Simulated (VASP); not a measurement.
**Ga4P3N: geometry relaxation (part 4 of 4)**

Ga4P3N (8 atoms in the cell); Kohn-Sham DFT of a periodic cell, LDA, VASP PAW LDA potentials, recommended, no spin polarisation (VASP 6.6.1); cutoff 300 eV, 4×4×2 k-mesh, Gaussian smearing of 0.02 eV. 

Geometry of the input (Å; fractional positions):
```
-2.6077  2.6077  0.0000
-2.6077  -5.2155  2.6077
2.6077  2.6077  5.2155
Ga 0.0000  0.0000  0.0000
Ga 0.7500  0.5000  0.2500
Ga 0.5000  -0.0000  0.5000
Ga 0.2500  0.5000  0.7500
N  0.5625  0.1250  0.1875
P  0.3125  0.6250  0.4375
P  0.0625  0.1250  0.6875
P  0.8125  0.6250  0.9375
```

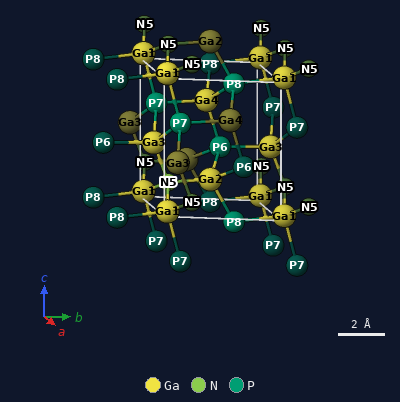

**Figure 1.** The geometry at step 10, counting from 0 (ball-and-stick view of the cell of the calculation, seen slightly off an axis; neighbours outside the cell are drawn fainter; atoms are numbered from 1 in the order of the input).

### CONTCAR
```
Ga4P3N
   1.00000000000000
    -2.5708300444806049    2.5708300444806049   -0.0000000000000000
    -2.5621725097788475   -5.1330025542594528    2.5374732312285206
     2.5712460763563350    2.5712460763563350    5.0934682737390693
  Ga              N               P
     4     1     3
Direct
     0.0119635172187108    0.0239270344374217    0.0380035232717567
     0.7243189108688282    0.4486378217376560    0.2428083823333027
     0.5053752650277249    0.0107505300554501    0.4648200175123065
     0.2578523788606579    0.5157047577213159    0.7503013685828570
     0.5606451231210205    0.1212902462420414    0.1876014069896328
     0.3091898917214063    0.6183797834428125    0.4225441985691192
     0.0635553518702270    0.1271107037404540    0.6883916984360676
     0.8170995613114245    0.6341991226228487    0.9555294043049576

  0.00000000E+00  0.00000000E+00  0.00000000E+00
  0.00000000E+00  0.00000000E+00  0.00000000E+00
  0.00000000E+00  0.00000000E+00  0.00000000E+00
  0.00000000E+00  0.00000000E+00  0.00000000E+00
  0.00000000E+00  0.00000000E+00  0.00000000E+00
  0.00000000E+00  0.00000000E+00  0.00000000E+00
  0.00000000E+00  0.00000000E+00  0.00000000E+00
  0.00000000E+00  0.00000000E+00  0.00000000E+00
```

### Trajectory as extended XYZ (Å, eV, eV/Å), 21 frames, from step=0 to step=20
```
8
Lattice="-2.6077 2.6077 0.0000 -2.6077 -5.2155 2.6077 2.6077 2.6077 5.2155" Properties=species:S:1:pos:R:3:forces:R:3 step=0 energy=-42.78626
Ga    0.0000    0.0000    0.0000    0.0530   0.0530   3.1452
Ga   -2.6077    0.0000    2.6077    1.5217   1.5217  -1.5371
Ga    0.0000    2.6077    2.6077   -1.5474  -1.5474  -1.5862
Ga    0.0000    0.0000    5.2155   -0.0529  -0.0529   0.0147
N    -1.3039    1.3039    1.3039   -0.0037  -0.0037   0.0671
P    -1.3039   -1.3039    3.9116    0.0779   0.0779  -0.2282
P     1.3039    1.3039    3.9116   -0.1660  -0.1660   0.0123
P    -1.3039    1.3039    6.5193    0.1174   0.1174   0.1122
8
Lattice="-2.5793 2.5793 0.0000 -2.5493 -5.1286 2.5568 2.5581 2.5581 5.1099" Properties=species:S:1:pos:R:3:forces:R:3 step=1 energy=-43.77971
Ga    0.0025    0.0025    0.1487    0.0980   0.0980   1.3499
Ga   -2.4975    0.0818    2.4832    1.0805   1.0805  -0.8909
Ga   -0.0838    2.4955    2.4800   -0.9711  -0.9711  -0.9791
Ga   -0.0034   -0.0034    5.1115   -0.2358  -0.2358   0.2911
N    -1.2900    1.2892    1.2809    0.0082   0.0082   0.2802
P    -1.2765   -1.2765    3.8228   -0.2023  -0.2023  -0.6052
P     1.2710    1.2710    3.8333    0.3288   0.3288  -0.1651
P    -1.2852    1.2941    6.3938   -0.1063  -0.1063   0.7191
8
Lattice="-2.5594 2.5594 0.0000 -2.5083 -5.0676 2.5210 2.5233 2.5233 5.0359" Properties=species:S:1:pos:R:3:forces:R:3 step=2 energy=-43.97327
Ga    0.0042    0.0042    0.2514    0.1514   0.1514  -0.1316
Ga   -2.4209    0.1384    2.3965    0.3870   0.3870  -0.1032
Ga   -0.1419    2.4174    2.3912   -0.1833  -0.1833  -0.2154
Ga   -0.0058   -0.0058    5.0386   -0.3837  -0.3837   0.5465
N    -1.2804    1.2790    1.2647    0.0055   0.0055   0.0179
P    -1.2573   -1.2573    3.7606   -0.4325  -0.4325  -0.9228
P     1.2480    1.2480    3.7783    0.6843   0.6843  -0.3894
P    -1.2722    1.2872    6.3058   -0.2287  -0.2287   1.1980
8
Lattice="-2.5623 2.5623 0.0000 -2.5143 -5.0766 2.5263 2.5284 2.5284 5.0468" Properties=species:S:1:pos:R:3:forces:R:3 step=3 energy=-43.97841
Ga    0.0039    0.0039    0.2363    0.1421   0.1421   0.0953
Ga   -2.4322    0.1301    2.4093    0.5175   0.5175  -0.2434
Ga   -0.1334    2.4289    2.4043   -0.3267  -0.3267  -0.3523
Ga   -0.0054   -0.0054    5.0493   -0.3611  -0.3611   0.5058
N    -1.2818    1.2805    1.2671    0.0068   0.0068   0.0928
P    -1.2601   -1.2601    3.7697   -0.3972  -0.3972  -0.8725
P     1.2513    1.2513    3.7864    0.6308   0.6308  -0.3507
P    -1.2741    1.2882    6.3187   -0.2123  -0.2123   1.1250
8
Lattice="-2.5928 2.5928 -0.0000 -2.5741 -5.1669 2.5510 2.5907 2.5907 5.1331" Properties=species:S:1:pos:R:3:forces:R:3 step=4 energy=-44.12443
Ga    0.0133    0.0133    0.2997    0.0120   0.0120  -0.5199
Ga   -2.4122    0.1806    2.4021   -0.3151  -0.3151   0.1400
Ga   -0.1653    2.4275    2.3982    0.3701   0.3701   0.2644
Ga   -0.0171   -0.0171    5.1543   -0.1786  -0.1786  -0.2518
N    -1.2944    1.2984    1.2927    0.0227   0.0227  -0.1947
P    -1.3003   -1.3003    3.7708    0.0545   0.0545  -0.2008
P     1.3164    1.3164    3.8298   -0.1231  -0.1231   0.1443
P    -1.2872    1.3056    6.4788    0.1575   0.1575   0.6185
8
Lattice="-2.5840 2.5840 -0.0000 -2.5568 -5.1408 2.5439 2.5727 2.5727 5.1081" Properties=species:S:1:pos:R:3:forces:R:3 step=5 energy=-44.15111
Ga    0.0106    0.0106    0.2815    0.0327   0.0327  -0.3217
Ga   -2.4179    0.1661    2.4041   -0.0672  -0.0672  -0.0386
Ga   -0.1561    2.4278    2.3999    0.1592   0.1592   0.0682
Ga   -0.0138   -0.0138    5.1240   -0.2120  -0.2120  -0.1103
N    -1.2908    1.2932    1.2853    0.0117   0.0117  -0.0928
P    -1.2888   -1.2888    3.7704   -0.0629  -0.0629  -0.3366
P     1.2976    1.2976    3.8173    0.0625   0.0625   0.0508
P    -1.2835    1.3005    6.4326    0.0760   0.0760   0.7810
8
Lattice="-2.5748 2.5748 -0.0000 -2.5494 -5.1242 2.5328 2.5695 2.5695 5.1008" Properties=species:S:1:pos:R:3:forces:R:3 step=6 energy=-44.18547
Ga    0.0132    0.0132    0.2700   -0.0732  -0.0732  -0.0569
Ga   -2.4071    0.1677    2.3917    0.0735   0.0735  -0.0543
Ga   -0.1488    2.4260    2.3955    0.0935   0.0935   0.0260
Ga   -0.0227   -0.0227    5.1098   -0.1353  -0.1353   0.1073
N    -1.2846    1.2902    1.2784    0.0297   0.0297  -0.0853
P    -1.2877   -1.2877    3.7386    0.0153   0.0153  -0.0589
P     1.3030    1.3030    3.8117   -0.0442  -0.0442   0.1042
P    -1.2712    1.3036    6.4641    0.0408   0.0408   0.0179
8
Lattice="-2.5738 2.5738 -0.0000 -2.5486 -5.1223 2.5316 2.5691 2.5691 5.0999" Properties=species:S:1:pos:R:3:forces:R:3 step=7 energy=-44.18581
Ga    0.0135    0.0135    0.2687   -0.0870  -0.0870  -0.0255
Ga   -2.4059    0.1679    2.3903    0.0906   0.0906  -0.0547
Ga   -0.1480    2.4258    2.3950    0.0859   0.0859   0.0219
Ga   -0.0237   -0.0237    5.1082   -0.1255  -0.1255   0.1321
N    -1.2840    1.2898    1.2776    0.0318   0.0318  -0.0845
P    -1.2876   -1.2876    3.7351    0.0235   0.0235  -0.0286
P     1.3036    1.3036    3.8111   -0.0561  -0.0561   0.1091
P    -1.2699    1.3039    6.4676    0.0368   0.0368  -0.0697
8
Lattice="-2.5690 2.5690 -0.0000 -2.5635 -5.1325 2.5356 2.5759 2.5759 5.1029" Properties=species:S:1:pos:R:3:forces:R:3 step=8 energy=-44.19196
Ga    0.0094    0.0094    0.2657   -0.0228  -0.0228  -0.0373
Ga   -2.4025    0.1665    2.3890    0.0823   0.0823  -0.0913
Ga   -0.1375    2.4316    2.3975    0.0307   0.0307  -0.0329
Ga   -0.0338   -0.0338    5.1188   -0.0471  -0.0471   0.0322
N    -1.2801    1.2889    1.2735    0.0516   0.0516   0.0053
P    -1.2921   -1.2921    3.7335    0.0198   0.0198   0.0338
P     1.3048    1.3048    3.8195   -0.1202  -0.1202   0.1124
P    -1.2666    1.3025    6.4773    0.0057   0.0057  -0.0223
8
Lattice="-2.5673 2.5673 -0.0000 -2.5690 -5.1363 2.5370 2.5784 2.5784 5.1040" Properties=species:S:1:pos:R:3:forces:R:3 step=9 energy=-44.19254
Ga    0.0079    0.0079    0.2645    0.0006   0.0006  -0.0413
Ga   -2.4013    0.1660    2.3885    0.0811   0.0811  -0.1051
Ga   -0.1336    2.4337    2.3984    0.0110   0.0110  -0.0519
Ga   -0.0375   -0.0375    5.1227   -0.0199  -0.0199  -0.0034
N    -1.2787    1.2886    1.2720    0.0577   0.0577   0.0381
P    -1.2938   -1.2938    3.7329    0.0185   0.0185   0.0573
P     1.3053    1.3053    3.8226   -0.1430  -0.1430   0.1121
P    -1.2654    1.3019    6.4809   -0.0059  -0.0059  -0.0057
8
Lattice="-2.5667 2.5667 -0.0000 -2.5648 -5.1315 2.5352 2.5757 2.5757 5.1012" Properties=species:S:1:pos:R:3:forces:R:3 step=10 energy=-44.19712
Ga    0.0053    0.0053    0.2605    0.0233   0.0233  -0.0198
Ga   -2.3930    0.1737    2.3800    0.0238   0.0238  -0.0088
Ga   -0.1307    2.4360    2.3954   -0.0086  -0.0086   0.0059
Ga   -0.0437   -0.0437    5.1236   -0.0021  -0.0021   0.0425
N    -1.2747    1.2920    1.2696    0.0676   0.0676  -0.0023
P    -1.2912   -1.2912    3.7296    0.0038   0.0038  -0.0207
P     1.2966    1.2966    3.8290   -0.0936  -0.0936   0.0100
P    -1.2635    1.3032    6.4796   -0.0142  -0.0142  -0.0068
8
Lattice="-2.5664 2.5664 -0.0000 -2.5629 -5.1293 2.5343 2.5744 2.5744 5.0998" Properties=species:S:1:pos:R:3:forces:R:3 step=11 energy=-44.19785
Ga    0.0041    0.0041    0.2586    0.0340   0.0340  -0.0102
Ga   -2.3891    0.1774    2.3760   -0.0043  -0.0043   0.0368
Ga   -0.1293    2.4371    2.3941   -0.0178  -0.0178   0.0325
Ga   -0.0466   -0.0466    5.1240    0.0058   0.0058   0.0654
N    -1.2729    1.2936    1.2685    0.0736   0.0736  -0.0219
P    -1.2900   -1.2900    3.7281   -0.0031  -0.0031  -0.0575
P     1.2926    1.2926    3.8320   -0.0701  -0.0701  -0.0381
P    -1.2627    1.3038    6.4790   -0.0181  -0.0181  -0.0070
8
Lattice="-2.5663 2.5663 -0.0000 -2.5623 -5.1287 2.5341 2.5741 2.5741 5.0995" Properties=species:S:1:pos:R:3:forces:R:3 step=12 energy=-44.19789
Ga    0.0037    0.0037    0.2581    0.0380   0.0380  -0.0068
Ga   -2.3879    0.1784    2.3749   -0.0135  -0.0135   0.0505
Ga   -0.1289    2.4374    2.3937   -0.0218  -0.0218   0.0405
Ga   -0.0475   -0.0475    5.1241    0.0088   0.0088   0.0711
N    -1.2723    1.2940    1.2682    0.0760   0.0760  -0.0277
P    -1.2896   -1.2896    3.7277   -0.0051  -0.0051  -0.0682
P     1.2914    1.2914    3.8328   -0.0633  -0.0633  -0.0524
P    -1.2624    1.3039    6.4788   -0.0192  -0.0192  -0.0070
8
Lattice="-2.5687 2.5687 -0.0000 -2.5649 -5.1336 2.5380 2.5740 2.5740 5.0996" Properties=species:S:1:pos:R:3:forces:R:3 step=13 energy=-44.19935
Ga    0.0042    0.0042    0.2559    0.0214   0.0214  -0.0078
Ga   -2.3881    0.1806    2.3756    0.0065   0.0065   0.0134
Ga   -0.1293    2.4394    2.3949   -0.0023  -0.0023   0.0340
Ga   -0.0522   -0.0522    5.1316   -0.0044  -0.0044   0.0302
N    -1.2685    1.3002    1.2665   -0.0041  -0.0041  -0.0085
P    -1.2917   -1.2917    3.7264   -0.0070  -0.0070  -0.0197
P     1.2842    1.2842    3.8352   -0.0058  -0.0058  -0.0422
P    -1.2663    1.3024    6.4823   -0.0042  -0.0042   0.0005
8
Lattice="-2.5689 2.5689 -0.0000 -2.5651 -5.1339 2.5382 2.5740 2.5740 5.0996" Properties=species:S:1:pos:R:3:forces:R:3 step=14 energy=-44.19937
Ga    0.0042    0.0042    0.2558    0.0201   0.0201  -0.0078
Ga   -2.3881    0.1807    2.3757    0.0088   0.0088   0.0105
Ga   -0.1294    2.4395    2.3950   -0.0006  -0.0006   0.0350
Ga   -0.0525   -0.0525    5.1321   -0.0057  -0.0057   0.0271
N    -1.2682    1.3006    1.2664   -0.0093  -0.0093  -0.0075
P    -1.2918   -1.2918    3.7263   -0.0071  -0.0071  -0.0169
P     1.2837    1.2837    3.8353   -0.0028  -0.0028  -0.0415
P    -1.2665    1.3023    6.4825   -0.0034  -0.0034   0.0011
8
Lattice="-2.5686 2.5686 -0.0000 -2.5631 -5.1318 2.5372 2.5717 2.5717 5.0947" Properties=species:S:1:pos:R:3:forces:R:3 step=15 energy=-44.19958
Ga    0.0052    0.0052    0.2549    0.0024   0.0024  -0.0033
Ga   -2.3869    0.1818    2.3744    0.0066   0.0066   0.0054
Ga   -0.1302    2.4384    2.3946    0.0018   0.0018   0.0035
Ga   -0.0539   -0.0539    5.1300   -0.0063  -0.0063   0.0040
N    -1.2680    1.3007    1.2647   -0.0102  -0.0102  -0.0123
P    -1.2919   -1.2919    3.7222   -0.0077  -0.0077   0.0022
P     1.2812    1.2812    3.8300    0.0077   0.0077  -0.0009
P    -1.2675    1.3011    6.4774    0.0058   0.0058   0.0013
8
Lattice="-2.5687 2.5687 -0.0000 -2.5634 -5.1321 2.5374 2.5721 2.5721 5.0954" Properties=species:S:1:pos:R:3:forces:R:3 step=16 energy=-44.19958
Ga    0.0051    0.0051    0.2550    0.0053   0.0053  -0.0047
Ga   -2.3871    0.1816    2.3746    0.0080   0.0080   0.0059
Ga   -0.1301    2.4386    2.3947    0.0012   0.0012   0.0101
Ga   -0.0537   -0.0537    5.1303   -0.0068  -0.0068   0.0077
N    -1.2680    1.3007    1.2649   -0.0102  -0.0102  -0.0119
P    -1.2919   -1.2919    3.7228   -0.0078  -0.0078  -0.0008
P     1.2816    1.2816    3.8308    0.0060   0.0060  -0.0073
P    -1.2674    1.3013    6.4781    0.0043   0.0043   0.0010
8
Lattice="-2.5687 2.5687 -0.0000 -2.5633 -5.1319 2.5373 2.5719 2.5719 5.0951" Properties=species:S:1:pos:R:3:forces:R:3 step=17 energy=-44.19958
Ga    0.0051    0.0051    0.2550    0.0036   0.0036  -0.0036
Ga   -2.3870    0.1817    2.3745    0.0068   0.0068   0.0056
Ga   -0.1301    2.4385    2.3946    0.0012   0.0012   0.0063
Ga   -0.0538   -0.0538    5.1302   -0.0064  -0.0064   0.0050
N    -1.2680    1.3007    1.2648   -0.0098  -0.0098  -0.0116
P    -1.2919   -1.2919    3.7225   -0.0075  -0.0075   0.0011
P     1.2814    1.2814    3.8304    0.0069   0.0069  -0.0042
P    -1.2674    1.3012    6.4778    0.0051   0.0051   0.0015
8
Lattice="-2.5707 2.5707 -0.0000 -2.5624 -5.1330 2.5378 2.5713 2.5713 5.0941" Properties=species:S:1:pos:R:3:forces:R:3 step=18 energy=-44.19967
Ga    0.0057    0.0057    0.2545   -0.0029  -0.0029  -0.0010
Ga   -2.3875    0.1832    2.3749    0.0035   0.0035   0.0097
Ga   -0.1313    2.4393    2.3952   -0.0037  -0.0037  -0.0059
Ga   -0.0549   -0.0549    5.1307   -0.0010  -0.0010   0.0003
N    -1.2695    1.3012    1.2639   -0.0021  -0.0021  -0.0058
P    -1.2927   -1.2927    3.7219   -0.0024  -0.0024  -0.0017
P     1.2809    1.2809    3.8289    0.0015   0.0015   0.0108
P    -1.2689    1.3017    6.4773    0.0070   0.0070  -0.0065
8
Lattice="-2.5706 2.5706 -0.0000 -2.5624 -5.1330 2.5378 2.5713 2.5713 5.0941" Properties=species:S:1:pos:R:3:forces:R:3 step=19 energy=-44.19967
Ga    0.0057    0.0057    0.2545   -0.0020  -0.0020  -0.0024
Ga   -2.3875    0.1831    2.3749    0.0048   0.0048   0.0102
Ga   -0.1313    2.4393    2.3952   -0.0035  -0.0035  -0.0038
Ga   -0.0549   -0.0549    5.1307   -0.0020  -0.0020   0.0008
N    -1.2695    1.3012    1.2639   -0.0026  -0.0026  -0.0065
P    -1.2926   -1.2926    3.7220   -0.0029  -0.0029  -0.0019
P     1.2809    1.2809    3.8289    0.0014   0.0014   0.0101
P    -1.2689    1.3017    6.4773    0.0068   0.0068  -0.0064
8
Lattice="-2.5708 2.5708 -0.0000 -2.5622 -5.1330 2.5375 2.5712 2.5712 5.0935" Properties=species:S:1:pos:R:3:forces:R:3 step=20 energy=-44.19969
Ga    0.0057    0.0057    0.2543    0.0004   0.0004  -0.0033
Ga   -2.3873    0.1836    2.3751    0.0004   0.0004   0.0034
Ga   -0.1316    2.4392    2.3948   -0.0027  -0.0027  -0.0023
Ga   -0.0550   -0.0550    5.1302   -0.0009  -0.0009  -0.0019
N    -1.2697    1.3011    1.2633    0.0004   0.0004  -0.0017
P    -1.2928   -1.2928    3.7213   -0.0009  -0.0009   0.0023
P     1.2810    1.2810    3.8288   -0.0009  -0.0009   0.0034
P    -1.2687    1.3022    6.4762    0.0041   0.0041   0.0000
```

### Results in brief

```json
{"quantity": "outcome", "value": "converged"}
{"quantity": "space group (tolerance 0.01 Å)", "value": "Cm (8)"}
{"quantity": "electrons treated", "value": "72"}
{"quantity": "free energy", "value": "−44.1997 eV"}
{"quantity": "Fermi energy", "value": "5.738 eV"}
{"quantity": "gap on the k-point mesh", "value": "0.03 eV"}
{"quantity": "pressure", "value": "0.02 GPa"}
{"quantity": "final volume", "value": "134.31 Å³"}
{"quantity": "largest force (length of the vector) at the end", "value": "0.006 eV/Å"}
{"quantity": "final cell", "value": "a = 3.636 Å, b = 6.273 Å, c = 6.258 Å, α = 100.07°, β = 90.00°, γ = 106.85°"}
{"quantity": "wall time", "value": "3.8 min (CPU time 7.7 min)"}
{"quantity": "peak memory", "value": "0.14 GiB"}
```

### Remarks

The k-point mesh may be coarse for a cell of this size, so the results may not be converged. The volume changed by more than 5 % on the plane waves of the start, so the result carries a basis error; a second relaxation from the end is advised.

Hardware used: 2 MPI ranks of AMD EPYC 7R13 (Zen 3). The host was shared with other jobs.

Follow-up:

There is a fault in the input of the VASP run above. ENCUT = 300 eV lies below the default cutoff (ENMAX) of the N potential. An incomplete basis shows most in the stress, where it acts as a false pressure (Pulay stress), and so also in a relaxed cell. The usual choice for stresses is about 1.3 times the largest ENMAX.

So the calculation was run again with this line in the INCAR, all else as before:

```
ENCUT = 520
```

|  | first run | second run |
| --- | --- | --- |
| relaxed volume per atom (Å³) | 16.79 | 17.23 |
| relaxed length of the first cell vector (Å) | 3.636 | 3.666 |
| relaxed length of the second cell vector (Å) | 6.273 | 6.325 |
| relaxed length of the third cell vector (Å) | 6.258 | 6.317 |

With the change the relaxed volume per atom grows by 0.44 Å³ (2.6 %). As far as this setting goes, the second run's values are the better ones. The other settings and the input cell are as before, and weren't tested.

Both runs used VASP 6.6.1, the later one in a build with local bug fixes that don't change this comparison. The second took 9.8 min on one core of an Intel Xeon 6975P-C, on a shared host.

The run was launched with:

```sh
cat potpaw_LDA.64/Ga_d/POTCAR potpaw_LDA.64/N/POTCAR potpaw_LDA.64/P/POTCAR > POTCAR
mpirun -np 2 vasp_std > vasp.out
```
